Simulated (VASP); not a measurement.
## Run report: Cu, geometry relaxation (part 3 of 3)

The same run, continued: Cu (1 atom in the cell); Kohn-Sham DFT of a periodic cell, PBE, VASP PAW PBE potentials, recommended, no spin polarisation (VASP 6.6.1); cutoff 230 eV, 20×20×20 k-mesh, methfessel-paxton of 0.1 eV. The structure was built on a prototype by a generator; it need not be a known phase.

Geometry of the input (Å; fractional positions):
```
0.0000  1.7850  1.7850
1.7850  0.0000  1.7850
1.7850  1.7850  0.0000
Cu 0.0000  0.0000  0.0000
```

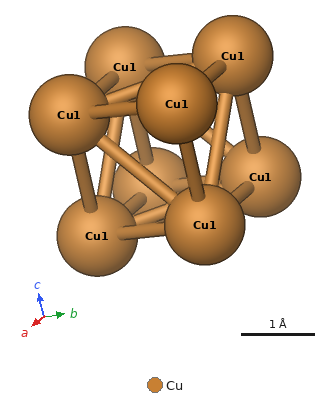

Fig. 1: The geometry at step 9, counting from 0 (ball-and-stick view of the cell of the calculation, seen slightly off an axis; atoms are numbered from 1 in the order of the input).

Parts of OUTCAR, continued
```
--------------------------------------- Ionic step       17  -------------------------------------------

 number of electron      11.0000010 magnetization

------------------------ aborting loop because EDIFF is reached ----------------------------------------

  FORCE on cell =-STRESS in cart. coord.  units (eV):
  Direction    XX          YY          ZZ          XY          YZ          ZX
  --------------------------------------------------------------------------------------
  -------------------------------------------------------------------------------------
  Total       -0.0144886     -0.0144886     -0.0144886     -0.0000000      0.0000000      0.0000000
  in kB       -2.3600010     -2.3600010     -2.3600010     -0.0000000      0.0000000      0.0000000
  external PRESSURE =      -2.3600010 kB  Pullay stress =       0.0000000 kB

 VOLUME and BASIS-vectors are now :
 -----------------------------------------------------------------------------
  energy-cutoff  :      230.00
  volume of cell :        9.84
      direct lattice vectors                 reciprocal lattice vectors
    -0.000000000  1.700586201  1.700586201    -0.294016263  0.294016263  0.294016263
     1.700586201 -0.000000000  1.700586201     0.294016263 -0.294016263  0.294016263
     1.700586201  1.700586201  0.000000000     0.294016263  0.294016263 -0.294016263

 POSITION                                       TOTAL-FORCE (eV/Angst)
 -----------------------------------------------------------------------------------
      1.70059      1.70059      0.00000        -0.000000      0.000000      0.000000
 -----------------------------------------------------------------------------------
    total drift:                                0.000000      0.000000     -0.000000

  FREE ENERGIE OF THE ION-ELECTRON SYSTEM (eV)
  ---------------------------------------------------
  free  energy   TOTEN  =        -3.7143423570 eV

  energy  without entropy=       -3.7143357787  energy(sigma->0) =       -3.71434016

--------------------------------------- Ionic step       18  -------------------------------------------

 number of electron      11.0000007 magnetization

------------------------ aborting loop because EDIFF is reached ----------------------------------------

  FORCE on cell =-STRESS in cart. coord.  units (eV):
  Direction    XX          YY          ZZ          XY          YZ          ZX
  --------------------------------------------------------------------------------------
  -------------------------------------------------------------------------------------
  Total        0.0362053      0.0362053      0.0362053      0.0000000     -0.0000000     -0.0000000
  in kB        5.9053706      5.9053706      5.9053706      0.0000000     -0.0000000     -0.0000000
  external PRESSURE =       5.9053706 kB  Pullay stress =       0.0000000 kB

 VOLUME and BASIS-vectors are now :
 -----------------------------------------------------------------------------
  energy-cutoff  :      230.00
  volume of cell :        9.82
      direct lattice vectors                 reciprocal lattice vectors
    -0.000000000  1.699816239  1.699816239    -0.294149443  0.294149443  0.294149443
     1.699816239 -0.000000000  1.699816239     0.294149443 -0.294149443  0.294149443
     1.699816239  1.699816239  0.000000000     0.294149443  0.294149443 -0.294149443

 POSITION                                       TOTAL-FORCE (eV/Angst)
 -----------------------------------------------------------------------------------
      0.00000      0.00000      0.00000        -0.000000      0.000000      0.000000
 -----------------------------------------------------------------------------------
    total drift:                               -0.000000      0.000000     -0.000000

  FREE ENERGIE OF THE ION-ELECTRON SYSTEM (eV)
  ---------------------------------------------------
  free  energy   TOTEN  =        -3.7143261637 eV

  energy  without entropy=       -3.7143207931  energy(sigma->0) =       -3.71432437

--------------------------------------- Ionic step       19  -------------------------------------------

 number of electron      11.0000009 magnetization

 Free energy of the ion-electron system (eV)
  ---------------------------------------------------
  ext. energy  EPLUGINS =         0.00000000
  ---------------------------------------------------
  free energy    TOTEN  =        -3.71434458 eV

  energy without entropy =       -3.71433839  energy(sigma->0) =       -3.71434252

 E-fermi :  10.0700     XC(G=0): -13.8083

 val. band max:       10.0475923566   @ k =   0.5000   0.3000   0.1500
 cond. band min:      10.1027516690   @ k =   0.4500   0.3500   0.0000
 fundamental gap:      0.0551593125
 Fermi energy:        10.0699919683

 k-point     1 :       0.0000    0.0000    0.0000
  band No.  band energies     occupation
      1      -0.7423      2.00000
      2       6.4113      2.00000
      3       6.4113      2.00000
      4       6.4113      2.00000
      5       7.5205      2.00000
      6       7.5205      2.00000
      7      34.1598      0.00000
      8      38.2668      0.00000
      9      38.2668      0.00000

 k-point     2 :       0.0500    0.0000    0.0000
  band No.  band energies     occupation
      1      -0.6380      2.00000
      2       6.4017      2.00000
      3       6.4421      2.00000
      4       6.4421      2.00000
      5       7.4908      2.00000
      6       7.4908      2.00000
      7      33.8293      0.00000
      8      36.7916      0.00000
      9      37.9724      0.00000

 k-point     3 :       0.1000    0.0000    0.0000
  band No.  band energies     occupation
      1      -0.3287      2.00000
      2       6.3207      2.00000
      3       6.4962      2.00000
      4       6.4962      2.00000
      5       7.4624      2.00000
      6       7.4624      2.00000
      7      32.2096      0.00000
      8      35.5237      0.00000
      9      37.3843      0.00000

 k-point     4 :       0.1500    0.0000    0.0000
  band No.  band energies     occupation
      1       0.1744      2.00000
      2       6.1962      2.00000
      3       6.5462      2.00000
      4       6.5462      2.00000
      5       7.4288      2.00000
      6       7.4288      2.00000
      7      29.6129      0.00000
      8      35.0736      0.00000
      9      36.7870      0.00000

 k-point     5 :       0.2000    0.0000    0.0000
  band No.  band energies     occupation
      1       0.8486      2.00000
      2       6.1144      2.00000
      3       6.6244      2.00000
      4       6.6244      2.00000
      5       7.4661      2.00000
      6       7.4661      2.00000
      7      26.8626      0.00000
      8      34.7084      0.00000
      9      36.2786      0.00000

 [... the levels of 18 k-points are left out ...]

 k-point    24 :      -0.3500    0.0500    0.0000
  band No.  band energies     occupation
      1       3.4323      2.00000
      2       6.4431      2.00000
      3       6.4982      2.00000
      4       6.5962      2.00000
      5       7.8899      2.00000
      6       8.2372      2.00000
      7      18.5427      0.00000
      8      31.9377      0.00000
      9      34.4999      0.00000

 [... further k-points ...]

------------------------ aborting loop because EDIFF is reached ----------------------------------------

  FORCE on cell =-STRESS in cart. coord.  units (eV):
  Direction    XX          YY          ZZ          XY          YZ          ZX
  --------------------------------------------------------------------------------------
  -------------------------------------------------------------------------------------
  Total        0.0046437      0.0046437      0.0046437      0.0000000      0.0000000     -0.0000000
  in kB        0.7566932      0.7566932      0.7566932      0.0000000      0.0000000     -0.0000000
  external PRESSURE =       0.7566932 kB  Pullay stress =       0.0000000 kB

 VOLUME and BASIS-vectors are now :
 -----------------------------------------------------------------------------
  energy-cutoff  :      230.00
  volume of cell :        9.83
      direct lattice vectors                 reciprocal lattice vectors
    -0.000000000  1.700366141  1.700366141    -0.294054314  0.294054314  0.294054314
     1.700366141 -0.000000000  1.700366141     0.294054314 -0.294054314  0.294054314
     1.700366141  1.700366141  0.000000000     0.294054314  0.294054314 -0.294054314

 POSITION                                       TOTAL-FORCE (eV/Angst)
 -----------------------------------------------------------------------------------
      0.00000      0.00000      0.00000         0.000000      0.000000      0.000000
 -----------------------------------------------------------------------------------
    total drift:                               -0.000000      0.000000     -0.000000

  FREE ENERGIE OF THE ION-ELECTRON SYSTEM (eV)
  ---------------------------------------------------
  free  energy   TOTEN  =        -3.7143445778 eV

  energy  without entropy=       -3.7143383921  energy(sigma->0) =       -3.71434252

 reached required accuracy - stopping structural energy minimisation
```

CONTCAR
```
Cu
   1.00000000000000
    -0.0000000000000000    1.7003661411529247    1.7003661411529247
     1.7003661411529247   -0.0000000000000000    1.7003661411529247
     1.7003661411529247    1.7003661411529247    0.0000000000000000
  Cu
     1
Direct
     0.0000000000000000    0.0000000000000000    0.0000000000000000

  0.00000000E+00  0.00000000E+00  0.00000000E+00
```

Trajectory as extended XYZ (Å, eV, eV/Å), 19 frames, from step=0 to step=18
```
1
Lattice="0.0000 1.7850 1.7850 1.7850 0.0000 1.7850 1.7850 1.7850 0.0000" Properties=species:S:1:pos:R:3:forces:R:3 step=0 energy=-3.26866
Cu    0.0000    0.0000    0.0000    0.0000   0.0000   0.0000
1
Lattice="0.0000 1.2237 1.2237 1.2237 0.0000 1.2237 1.2237 1.2237 -0.0000" Properties=species:S:1:pos:R:3:forces:R:3 step=1 energy=21.07114
Cu    2.4474    1.2237    1.2237    0.0000   0.0000   0.0000
1
Lattice="0.0000 1.7068 1.7068 1.7068 0.0000 1.7068 1.7068 1.7068 -0.0000" Properties=species:S:1:pos:R:3:forces:R:3 step=2 energy=-3.71192
Cu    0.0000    1.7068    1.7068    0.0000   0.0000   0.0000
1
Lattice="0.0000 1.7039 1.7039 1.7039 0.0000 1.7039 1.7039 1.7039 -0.0000" Properties=species:S:1:pos:R:3:forces:R:3 step=3 energy=-3.71360
Cu    3.4079    1.7039    1.7039    0.0000   0.0000   0.0000
1
Lattice="0.0000 1.6999 1.6999 1.6999 0.0000 1.6999 1.6999 1.6999 -0.0000" Properties=species:S:1:pos:R:3:forces:R:3 step=4 energy=-3.71433
Cu    0.0000    0.0000    0.0000    0.0000   0.0000   0.0000
1
Lattice="0.0000 1.7016 1.7016 1.7016 0.0000 1.7016 1.7016 1.7016 -0.0000" Properties=species:S:1:pos:R:3:forces:R:3 step=5 energy=-3.71426
Cu    0.0000    0.0000    0.0000    0.0000   0.0000   0.0000
1
Lattice="-0.0000 1.7015 1.7015 1.7015 -0.0000 1.7015 1.7015 1.7015 0.0000" Properties=species:S:1:pos:R:3:forces:R:3 step=6 energy=-3.71427
Cu    3.4030    1.7015    1.7015    0.0000   0.0000   0.0000
1
Lattice="-0.0000 1.7014 1.7014 1.7014 -0.0000 1.7014 1.7014 1.7014 0.0000" Properties=species:S:1:pos:R:3:forces:R:3 step=7 energy=-3.71429
Cu    0.0000    0.0000    0.0000    0.0000   0.0000   0.0000
1
Lattice="-0.0000 1.7014 1.7014 1.7014 -0.0000 1.7014 1.7014 1.7014 0.0000" Properties=species:S:1:pos:R:3:forces:R:3 step=8 energy=-3.71429
Cu    1.7014    1.7014    0.0000    0.0000   0.0000   0.0000
1
Lattice="-0.0000 1.7014 1.7014 1.7014 -0.0000 1.7014 1.7014 1.7014 0.0000" Properties=species:S:1:pos:R:3:forces:R:3 step=9 energy=-3.71429
Cu    0.0000    0.0000    0.0000    0.0000   0.0000   0.0000
1
Lattice="-0.0000 1.7013 1.7013 1.7013 -0.0000 1.7013 1.7013 1.7013 0.0000" Properties=species:S:1:pos:R:3:forces:R:3 step=10 energy=-3.71429
Cu    1.7013    1.7013    0.0000    0.0000   0.0000   0.0000
1
Lattice="-0.0000 1.7013 1.7013 1.7013 -0.0000 1.7013 1.7013 1.7013 0.0000" Properties=species:S:1:pos:R:3:forces:R:3 step=11 energy=-3.71429
Cu    0.0000    0.0000    0.0000    0.0000   0.0000   0.0000
1
Lattice="-0.0000 1.7013 1.7013 1.7013 -0.0000 1.7013 1.7013 1.7013 0.0000" Properties=species:S:1:pos:R:3:forces:R:3 step=12 energy=-3.71429
Cu    1.7013    1.7013    0.0000    0.0000   0.0000   0.0000
1
Lattice="-0.0000 1.7013 1.7013 1.7013 -0.0000 1.7013 1.7013 1.7013 0.0000" Properties=species:S:1:pos:R:3:forces:R:3 step=13 energy=-3.71430
Cu    0.0000    0.0000    0.0000    0.0000   0.0000   0.0000
1
Lattice="-0.0000 1.7012 1.7012 1.7012 -0.0000 1.7012 1.7012 1.7012 0.0000" Properties=species:S:1:pos:R:3:forces:R:3 step=14 energy=-3.71431
Cu    1.7012    1.7012    0.0000    0.0000   0.0000   0.0000
1
Lattice="-0.0000 1.7010 1.7010 1.7010 -0.0000 1.7010 1.7010 1.7010 0.0000" Properties=species:S:1:pos:R:3:forces:R:3 step=15 energy=-3.71432
Cu    0.0000    0.0000    0.0000    0.0000   0.0000   0.0000
1
Lattice="-0.0000 1.7006 1.7006 1.7006 -0.0000 1.7006 1.7006 1.7006 0.0000" Properties=species:S:1:pos:R:3:forces:R:3 step=16 energy=-3.71434
Cu    1.7006    1.7006    0.0000    0.0000   0.0000   0.0000
1
Lattice="-0.0000 1.6998 1.6998 1.6998 -0.0000 1.6998 1.6998 1.6998 0.0000" Properties=species:S:1:pos:R:3:forces:R:3 step=17 energy=-3.71433
Cu    0.0000    0.0000    0.0000    0.0000   0.0000   0.0000
1
Lattice="-0.0000 1.7004 1.7004 1.7004 -0.0000 1.7004 1.7004 1.7004 0.0000" Properties=species:S:1:pos:R:3:forces:R:3 step=18 energy=-3.71434
Cu    0.0000    0.0000    0.0000    0.0000   0.0000   0.0000
```

Results in brief

```csv
quantity,value
outcome,converged
space group (tolerance 0.01 Å),Fm-3m (225)
electrons treated,11
free energy,−3.7143 eV
Fermi energy,10.070 eV
gap on the k-point mesh,none (metallic)
pressure,0.08 GPa
final volume,9.83 Å³
largest force (length of the vector) at the end,under 0.001 eV/Å
final cell,"a = 2.405 Å, b = 2.405 Å, c = 2.405 Å, α = 60.00°, β = 60.00°, γ = 60.00°"
wall time,50 s
peak memory,0.12 GiB
```

Remarks

The volume changed by more than 5 % on the plane waves of the start, so the result carries a basis error; a second relaxation from the end is advised.

Hardware used: one MPI rank of Intel Xeon Platinum 8559C (Emerald Rapids). The host was shared with other jobs.

A closer look at the VASP input:

There is a fault in the input of the VASP run above. ENCUT = 230 eV lies below the default cutoff (ENMAX) of the Cu potential. An incomplete basis shows most in the stress, where it acts as a false pressure (Pulay stress), and so also in a relaxed cell. The usual choice for stresses is about 1.3 times the largest ENMAX.

The run was repeated with this line in the INCAR, all else as before:

```
ENCUT = 390
```

|  | first run | second run |
| --- | --- | --- |
| relaxed volume per atom (Å³) | 9.83 | 11.96 |
| relaxed length of the first cell vector (Å) | 2.405 | 2.567 |

With the change the relaxed volume per atom grows by 2.13 Å³ (22 %). As far as this setting goes, the second run's values are the better ones. The other settings and the input cell are as before, and weren't tested.

Both runs used VASP 6.6.1, the later one in a build with local bug fixes that don't change this comparison. The second took 18 s on one core of an Intel Xeon 6975P-C, on a shared host.

Launch command:

```sh
cat potpaw_PBE.64/Cu/POTCAR > POTCAR
mpirun -np 1 vasp_std > vasp.out
```
